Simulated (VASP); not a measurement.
Geometry relaxation, with input and output: GeSi₃ (part 1 of 2)

- system: GeSi₃ (P6/mmm, 4 atoms in the cell)
- method: Kohn-Sham DFT of a periodic cell, PBE, VASP PAW PBE potentials, recommended, no spin polarisation (VASP 6.6.1)

The structure was built on a prototype by a generator; it need not be a known phase.

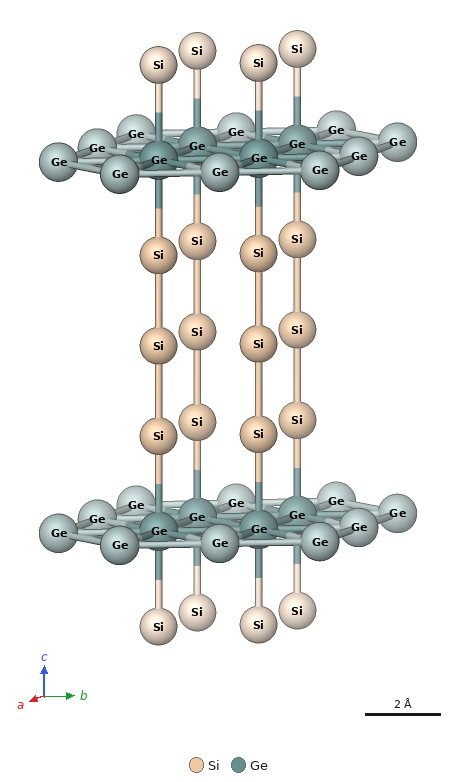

The input geometry (ball-and-stick view of the cell of the calculation, seen slightly off an axis; neighbours outside the cell are drawn fainter).

## Key numbers

- outcome: converged
- space group (tolerance 0.01 Å): P6/mmm (191)
- electrons treated: 26
- free energy: −19.4067 eV
- Fermi energy: 8.424 eV
- gap on the k-point mesh: none (metallic)
- pressure: 0.04 GPa
- final volume: 64.77 Å³
- largest force (length of the vector) at the end: 0.010 eV/Å
- final cell: a = 2.703 Å, b = 2.703 Å, c = 10.240 Å, α = 90.00°, β = 90.00°, γ = 120.00°
- hardware: 1 thread of Intel Xeon @ 2.50GHz (Skylake/Cascade Lake), 64 GiB of memory available, shared host
- wall time: 1.7 min
- peak memory: 0.23 GiB

## INCAR
```
SYSTEM = Si3Ge
ALGO = Normal
EDIFF = 1E-6
EDIFFG = -0.01
ENCUT = 600
GGA = PE
IBRION = 2
ISIF = 3
ISMEAR = 0
LASPH = .True.
LCHARG = .False.
LREAL = .False.
LWAVE = .False.
NELM = 80
NSW = 40
PREC = Accurate
SIGMA = 0.05
```

## KPOINTS
```
k-points
0
Gamma
  11 11 3
  0 0 0
```

## POSCAR
```
Si3Ge
1.0
    2.7150000000      0.0000000000      0.0000000000
   -1.3575000000      2.3512600000      0.0000000000
    0.0000000000      0.0000000000     10.1106100000
Si Ge
3 1
Direct
    0.0000000000      0.0000000000      0.5000000000
    0.0000000000      0.0000000000      0.7435600000
    0.0000000000      0.0000000000      0.2564400000
    0.0000000000      0.0000000000      0.0000000000
```

Launched with:
```bash
cat potpaw_PBE.64/Si/POTCAR potpaw_PBE.64/Ge_d/POTCAR > POTCAR
mpirun -np 1 vasp_std > vasp.out
```

## OSZICAR
```
N       E                     dE             d eps       ncg     rms          rms(c)
DAV:   1     0.146025232521E+03    0.14603E+03   -0.13649E+04  1158   0.296E+03
DAV:   2    -0.150244801559E+01   -0.14753E+03   -0.14488E+03  1176   0.550E+02
DAV:   3    -0.188636177033E+02   -0.17361E+02   -0.16710E+02  1468   0.116E+02
DAV:   4    -0.194342257670E+02   -0.57061E+00   -0.52583E+00  1431   0.193E+01
DAV:   5    -0.194541059719E+02   -0.19880E-01   -0.18979E-01  1550   0.314E+00    0.485E+00
DAV:   6    -0.194064717454E+02    0.47634E-01   -0.29980E-01  1653   0.452E+00    0.283E+00
DAV:   7    -0.193947920860E+02    0.11680E-01   -0.81258E-02  1628   0.164E+00    0.922E-01
DAV:   8    -0.193924282459E+02    0.23638E-02   -0.20261E-02  1595   0.978E-01    0.262E-01
DAV:   9    -0.193925202771E+02   -0.92031E-04   -0.18575E-03  1510   0.274E-01    0.219E-01
DAV:  10    -0.193925421698E+02   -0.21893E-04   -0.30356E-04  1365   0.202E-01    0.927E-02
DAV:  11    -0.193925347769E+02    0.73929E-05   -0.52702E-05  1516   0.781E-02    0.870E-03
DAV:  12    -0.193925337930E+02    0.98390E-06   -0.37651E-06  1337   0.252E-02
   1 F= -.19392534E+02 E0= -.19391756E+02  d E =-.193925E+02
       N       E                     dE             d eps       ncg     rms          rms(c)
DAV:   1    -0.195266804325E+02   -0.13415E+00   -0.25977E+00  1276   0.148E+01    0.181E+00
DAV:   2    -0.194400254222E+02    0.86655E-01   -0.19895E-01  1543   0.426E+00    0.109E+00
DAV:   3    -0.194055389780E+02    0.34486E-01   -0.62003E-02  1351   0.208E+00    0.387E-01
DAV:   4    -0.194027089368E+02    0.28300E-02   -0.13500E-02  1690   0.110E+00    0.100E-01
DAV:   5    -0.194026362381E+02    0.72699E-04   -0.12338E-03  1429   0.343E-01    0.605E-02
DAV:   6    -0.194026163245E+02    0.19914E-04   -0.83683E-05  1446   0.109E-01    0.144E-02
DAV:   7    -0.194026152686E+02    0.10558E-05   -0.86133E-06  1500   0.283E-02    0.465E-03
DAV:   8    -0.194026150936E+02    0.17509E-06   -0.12291E-06   842   0.105E-02
   2 F= -.19402615E+02 E0= -.19400846E+02  d E =-.100813E-01
       N       E                     dE             d eps       ncg     rms          rms(c)
DAV:   1    -0.194225502701E+02   -0.19935E-01   -0.32888E-01  1269   0.507E+00    0.649E-01
DAV:   2    -0.194112625711E+02    0.11288E-01   -0.28645E-02  1751   0.184E+00    0.390E-01
DAV:   3    -0.194072888010E+02    0.39738E-02   -0.67777E-03  1382   0.841E-01    0.169E-01
DAV:   4    -0.194066371283E+02    0.65167E-03   -0.20953E-03  1570   0.536E-01    0.336E-02
DAV:   5    -0.194066409574E+02   -0.38291E-05   -0.21755E-04  1404   0.115E-01    0.195E-02
DAV:   6    -0.194066399821E+02    0.97536E-06   -0.11529E-05  1473   0.346E-02    0.800E-03
DAV:   7    -0.194066403217E+02   -0.33967E-06   -0.11382E-06   838   0.151E-02
   3 F= -.19406640E+02 E0= -.19405800E+02  d E =-.141065E-01
       N       E                     dE             d eps       ncg     rms          rms(c)
DAV:   1    -0.194066687637E+02   -0.28782E-04   -0.43389E-04  1356   0.186E-01    0.238E-02
DAV:   2    -0.194066538292E+02    0.14934E-04   -0.33326E-05  1733   0.656E-02    0.141E-02
DAV:   3    -0.194066483151E+02    0.55141E-05   -0.97257E-06  1378   0.331E-02    0.554E-03
DAV:   4    -0.194066477378E+02    0.57732E-06   -0.21395E-06   851   0.174E-02
   4 F= -.19406648E+02 E0= -.19405832E+02  d E =-.141139E-01
       N       E                     dE             d eps       ncg     rms          rms(c)
DAV:   1    -0.194066637362E+02   -0.15421E-04   -0.39919E-04  1361   0.179E-01    0.229E-02
DAV:   2    -0.194066500499E+02    0.13686E-04   -0.30252E-05  1732   0.632E-02    0.136E-02
DAV:   3    -0.194066450573E+02    0.49926E-05   -0.88331E-06  1367   0.318E-02    0.542E-03
DAV:   4    -0.194066445164E+02    0.54091E-06   -0.18847E-06   781   0.169E-02
   5 F= -.19406645E+02 E0= -.19405852E+02  d E =-.141107E-01
       N       E                     dE             d eps       ncg     rms          rms(c)
DAV:   1    -0.194066691057E+02   -0.24048E-04   -0.37571E-04  1238   0.226E-01    0.160E-02
DAV:   2    -0.194066657302E+02    0.33756E-05   -0.21349E-05  1434   0.626E-02    0.841E-03
DAV:   3    -0.194066639944E+02    0.17358E-05   -0.28886E-06  1090   0.285E-02    0.258E-03
DAV:   4    -0.194066639071E+02    0.87241E-07   -0.45039E-07   641   0.629E-03
   6 F= -.19406664E+02 E0= -.19405878E+02  d E =-.193907E-04
```

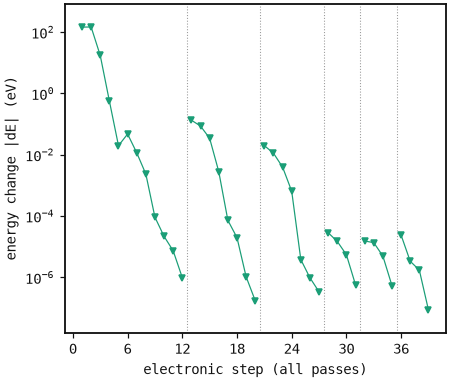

Convergence of the self-consistent field: energy change |dE| against the electronic step. Each stretch between dotted lines is the SCF of one geometry step of a relaxation. The 6 ionic steps take 4 to 12 electronic steps each. The density is held fixed in the first few steps, and dE rises again when its update begins.

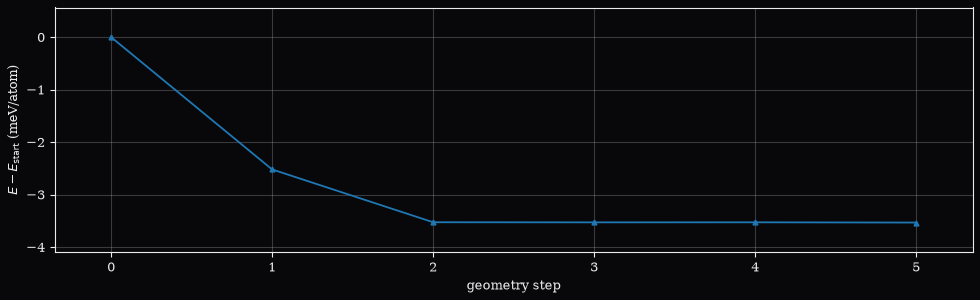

Progress of the relaxation, step by step (steps are counted from 0).

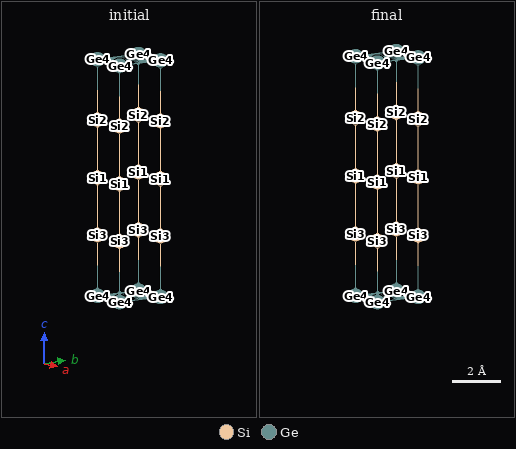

Before (left) and after (right) the relaxation, at one scale (ball-and-stick view of the cell of the calculation, seen slightly off an axis). The atoms keep their places relative to the cell (all moves are under 0.005 Å). The drawn cell changes as follows: a = b 2.715 → 2.703 Å (−0.5 %), c 10.111 → 10.240 Å (+1.3 %); the volume changes by +0.4 %. Distances before and after: Si2–Ge4 2.593 → 2.626 Å, Si1–Si2 2.463 → 2.494 Å, Ge4–Ge4 2.715 → 2.703 Å. The space group stays P6/mmm (No. 191). After 5 geometry steps the energy has fallen by 3.5 meV per atom. Largest force component: 0.0076 eV/Å at the start, 0.0097 eV/Å at the end. (Atoms are counted from 1 in the order of the input.)

## Parts of OUTCAR
```
SYSTEM = Si3Ge
   EDIFF = 1E-6
   EDIFFG = -0.01
   ENCUT = 600
   GGA = PE
   IBRION = 2
   ISIF = 3
   ISMEAR = 0
   LASPH = .True.
   LREAL = .False.
   NELM = 80
   NSW = 40
   PREC = Accurate

 ion  position               nearest neighbor table
   1  0.000  0.000  0.500-   2 2.46   3 2.46
   2  0.000  0.000  0.744-   1 2.46   4 2.59
   3  0.000  0.000  0.256-   1 2.46   4 2.59
   4  0.000  0.000  0.000-   2 2.59   3 2.59

  LATTYP: Found a hexagonal cell.
 ALAT       =     2.7150000000
 C/A-ratio  =     3.7239815838

  Lattice vectors:

 A1 = (   2.7150000000,   0.0000000000,   0.0000000000)
 A2 = (  -1.3575000000,   2.3512600000,   0.0000000000)
 A3 = (   0.0000000000,   0.0000000000,  10.1106100000)

Analysis of symmetry for initial positions (statically):
=====================================================================
 Subroutine PRICEL returns:
 Original cell was already a primitive cell.

 Routine SETGRP: Setting up the symmetry group for a
 hexagonal supercell.

 Subroutine GETGRP returns: Found 24 space group operations
 (whereof 24 operations were pure point group operations)
 out of a pool of 24 trial point group operations.

The static configuration has the point symmetry D_6h.

Analysis of symmetry for dynamics (positions and initial velocities):
=====================================================================
 Subroutine PRICEL returns:
 Original cell was already a primitive cell.

 Routine SETGRP: Setting up the symmetry group for a
 hexagonal supercell.

 Subroutine GETGRP returns: Found 24 space group operations
 (whereof 24 operations were pure point group operations)
 out of a pool of 24 trial point group operations.

The dynamic configuration has the point symmetry D_6h.

 Subroutine INISYM returns: Found 24 space group operations
 (whereof 24 operations are pure point group operations),
 and found     1 'primitive' translations

----------------------------------------------------------------------------------------

                                     Primitive cell

  volume of cell :      64.5428

  direct lattice vectors                    reciprocal lattice vectors
     2.715000000  0.000000000  0.000000000     0.368324125  0.212651940  0.000000000
    -1.357500000  2.351260000  0.000000000     0.000000000  0.425303880  0.000000000
     0.000000000  0.000000000 10.110610000     0.000000000  0.000000000  0.098906001

  length of vectors
     2.715000000  2.715000891 10.110610000     0.425304019  0.425303880  0.098906001

  position of ions in fractional coordinates (direct lattice)
     0.000000000  0.000000000  0.500000000
     0.000000000  0.000000000  0.743560000
     0.000000000  0.000000000  0.256440000
     0.000000000  0.000000000  0.000000000

  ion indices of the primitive-cell ions
   primitive index   ion index
                 1           1
                 2           2
                 3           3
                 4           4

----------------------------------------------------------------------------------------

 KPOINTS: k-points

Automatic generation of k-mesh.
 Grid dimensions read from file:
 generate k-points for:   11   11    3

 Generating k-lattice:

  Cartesian coordinates                     Fractional coordinates (reciprocal lattice)
     0.033484011  0.019331995  0.000000000     0.090909091 -0.000000000  0.000000000
     0.000000000  0.038663989  0.000000000     0.000000000  0.090909091  0.000000000
     0.000000000  0.000000000  0.032968667     0.000000000  0.000000000  0.333333333

  Length of vectors
     0.038664002  0.038663989  0.032968667

  Shift w.r.t. Gamma in fractional coordinates (k-lattice)
     0.000000000  0.000000000  0.000000000

 Subroutine IBZKPT returns following result:
 ===========================================

 Found     32 irreducible k-points:

 Following reciprocal coordinates:
            Coordinates               Weight
  0.000000  0.000000  0.000000      1.000000
  0.090909 -0.000000  0.000000      6.000000
  0.181818  0.000000  0.000000      6.000000
  0.272727 -0.000000  0.000000      6.000000
  0.363636  0.000000  0.000000      6.000000
  0.454545  0.000000  0.000000      6.000000
  0.090909  0.090909  0.000000      6.000000
  0.181818  0.090909  0.000000     12.000000
  0.272727  0.090909  0.000000     12.000000
  0.363636  0.090909  0.000000     12.000000
  0.454545  0.090909  0.000000      6.000000
  0.181818  0.181818  0.000000      6.000000
  0.272727  0.181818  0.000000     12.000000
  0.363636  0.181818  0.000000     12.000000
  0.272727  0.272727  0.000000      6.000000
  0.363636  0.272727  0.000000      6.000000
  0.000000  0.000000  0.333333      2.000000
  0.090909 -0.000000  0.333333     12.000000
  0.181818  0.000000  0.333333     12.000000
  0.272727 -0.000000  0.333333     12.000000
  0.363636  0.000000  0.333333     12.000000
  0.454545  0.000000  0.333333     12.000000
  0.090909  0.090909  0.333333     12.000000
  0.181818  0.090909  0.333333     24.000000
 [... further k-points ...]
   k-points           NKPTS =     32   k-points in BZ     NKDIM =     32   number of bands    NBANDS=     17
   number of dos      NEDOS =    301   number of ions     NIONS =      4
   total plane-waves  NPLWV =  48384
   dimension x,y,z NGX =    24 NGY =   24 NGZ =   84
   dimension x,y,z NGXF=    48 NGYF=   48 NGZF=  168
   ions per type =               3   1
   NGX,Y,Z   is equivalent  to a cutoff of  14.70, 14.70, 13.81 a.u.
   NGXF,Y,Z  is equivalent  to a cutoff of  29.39, 29.39, 27.62 a.u.
 SYSTEM =  Si3Ge
   PREC   = accura    normal or accurate (medium, high low for compatibility)
   ISTART =      0    job   : 0-new  1-cont  2-samecut
   ICHARG =      2    charge: 1-file 2-atom 10-const
   ISPIN  =      1    spin polarized calculation?
   LNONCOLLINEAR =      F non collinear calculations
   LSORBIT =      F    spin-orbit coupling
   LASPH  =      T    aspherical Exc in radial PAW
   ENCUT  =  600.0 eV  44.10 Ry    6.64 a.u.   5.42  5.42 20.19*2*pi/ulx,y,z
   NELM   =     80;   NELMIN=  2; NELMDL= -5     # of ELM steps
   EDIFF  = 0.1E-05   stopping-criterion for ELM
   LREAL  =      F    real-space projection
   EDIFFG = -.1E-01   stopping-criterion for IOM
   NSW    =     40    number of steps for IOM
   IBRION =      2    ionic relax: 0-MD 1-quasi-New 2-CG
   NFREE  =      1    steps in history (QN), initial steepest desc. (CG)
   ISIF   =      3    stress and relaxation
   ISYM   =      2    0-nonsym 1-usesym 2-fastsym
   POTIM  = 0.5000    time-step for ionic-motion
   TEBEG  =    0.0;   TEEND  =   0.0 temperature during run
   PSTRESS=    0.0 pullay stress
   NELECT =      26.0000    total number of electrons
   NUPDOWN=      -1.0000    fix difference up-down
   EMIN   =  10.00;   EMAX   =-10.00  energy-range for DOS
   EFERMI =   0.00;   METHOD = LEGACY
   ISMEAR =     0;   SIGMA  =   0.05  broadening in eV -4-tet -1-fermi 0-gaus
   EFERMI_NEDOS =   21; number of points for ismear=-14 and -15
   IALGO  =     38    algorithm
   IMIX   =      4    mixing-type and parameters
     AMIX     =   0.40;   BMIX     =  1.00
     AMIX_MAG =   1.60;   BMIX_MAG =  1.00
  volume/ion in A,a.u.               =      16.14       108.89
  Fermi-wavevector in a.u.,A,eV,Ry     =   1.209066  2.284803 19.889548  1.461841
  Thomas-Fermi vector in A             =   2.344655
   LORBIT       =      0    0 simple, 1 ext, 2 COOP (PROOUT), +10 PAW based schemes
   GGA     = PE    functional components
   LHFCALC =     F    Hartree Fock is set to
   AEXX    =    0.0000 exact exchange contribution
   IVDW    =     0    specifies the selected vdW correction
   LEPSILON=     F    determine dielectric tensor
   LRPA    =     F    only Hartree local field effects (RPA)
 conjugate gradient relaxation of ions
 non-spin polarized calculation
 Gauss-broadening in eV      SIGMA  =   0.05
  energy-cutoff  :      600.00
  volume of cell :       64.54
 maximum number of plane-waves:      2206
 NGX is ok and might be reduce to    24
   NGX = 11   NGY = 11   NGZ = 41

--------------------------------------- Ionic step        1  -------------------------------------------

 number of electron      26.0000007 magnetization

 Free energy of the ion-electron system (eV)
  ---------------------------------------------------
  ext. energy  EPLUGINS =         0.00000000
  ---------------------------------------------------
  free energy    TOTEN  =       -19.39253379 eV

  energy without entropy =      -19.39097901  energy(sigma->0) =      -19.39175640

------------------------ aborting loop because EDIFF is reached ----------------------------------------

  FORCE on cell =-STRESS in cart. coord.  units (eV):
  Direction    XX          YY          ZZ          XY          YZ          ZX
  --------------------------------------------------------------------------------------
  -------------------------------------------------------------------------------------
  Total       -0.6057373     -0.6057378      1.7350910      0.0000000      0.0000000      0.0000000
  in kB      -15.0365090    -15.0365221     43.0710027      0.0000000      0.0000000      0.0000000
  external PRESSURE =       4.3326572 kB  Pullay stress =       0.0000000 kB

 VOLUME and BASIS-vectors are now :
 -----------------------------------------------------------------------------
  energy-cutoff  :      600.00
  volume of cell :       64.54
      direct lattice vectors                 reciprocal lattice vectors
     2.715000000  0.000000000  0.000000000     0.368324125  0.212651940  0.000000000
    -1.357500000  2.351260000  0.000000000     0.000000000  0.425303880  0.000000000
     0.000000000  0.000000000 10.110610000     0.000000000  0.000000000  0.098906001

 POSITION                                       TOTAL-FORCE (eV/Angst)
 -----------------------------------------------------------------------------------
      0.00000      0.00000      5.05530         0.000000      0.000000      0.000000
      0.00000      0.00000      7.51785        -0.000000     -0.000000      0.007589
      0.00000      0.00000      2.59276        -0.000000      0.000000     -0.007589
      0.00000      0.00000      0.00000         0.000000      0.000000      0.000000
```

(Continued in part 2 of 2.)

Follow-up:

The output of the VASP run above holds a warning:

```
Your highest band is occupied at some k-points! Unless you are
performing a calculation for an insulator or semiconductor, without
unoccupied bands, you have included TOO FEW BANDS!! Please increase
the parameter NBANDS in file INCAR to ensure that the highest band
is unoccupied at all k-points. It is always recommended to include
a few unoccupied bands to accelerate the convergence of
molecular-dynamics runs (even for insulators or semiconductors),
since the presence of unoccupied bands improves wavefunction
prediction and helps to suppress 'band-crossings'.
```

With 17 bands the highest one wasn't always empty. A run without an empty band can't tell whether further states should be occupied, and if they should, its results are off.

So the calculation was run again with this line in the INCAR, all else as before:

```
NBANDS = 24
```

The warning no longer appears.

|  | first run | second run |
| --- | --- | --- |
| energy per atom, σ → 0 (eV) | -4.8515 | -4.8515 |
| relaxed volume per atom (Å³) | 16.19 | 16.19 |
| relaxed length of the first cell vector (Å) | 2.703 | 2.702 |
| relaxed length of the third cell vector (Å) | 10.240 | 10.242 |

Here the values hardly move, which could only be known by checking.

Both runs used VASP 6.6.1, the later one in a build with local bug fixes. The second took 74 s on one core of an Intel Xeon 6975P-C, on a shared host.
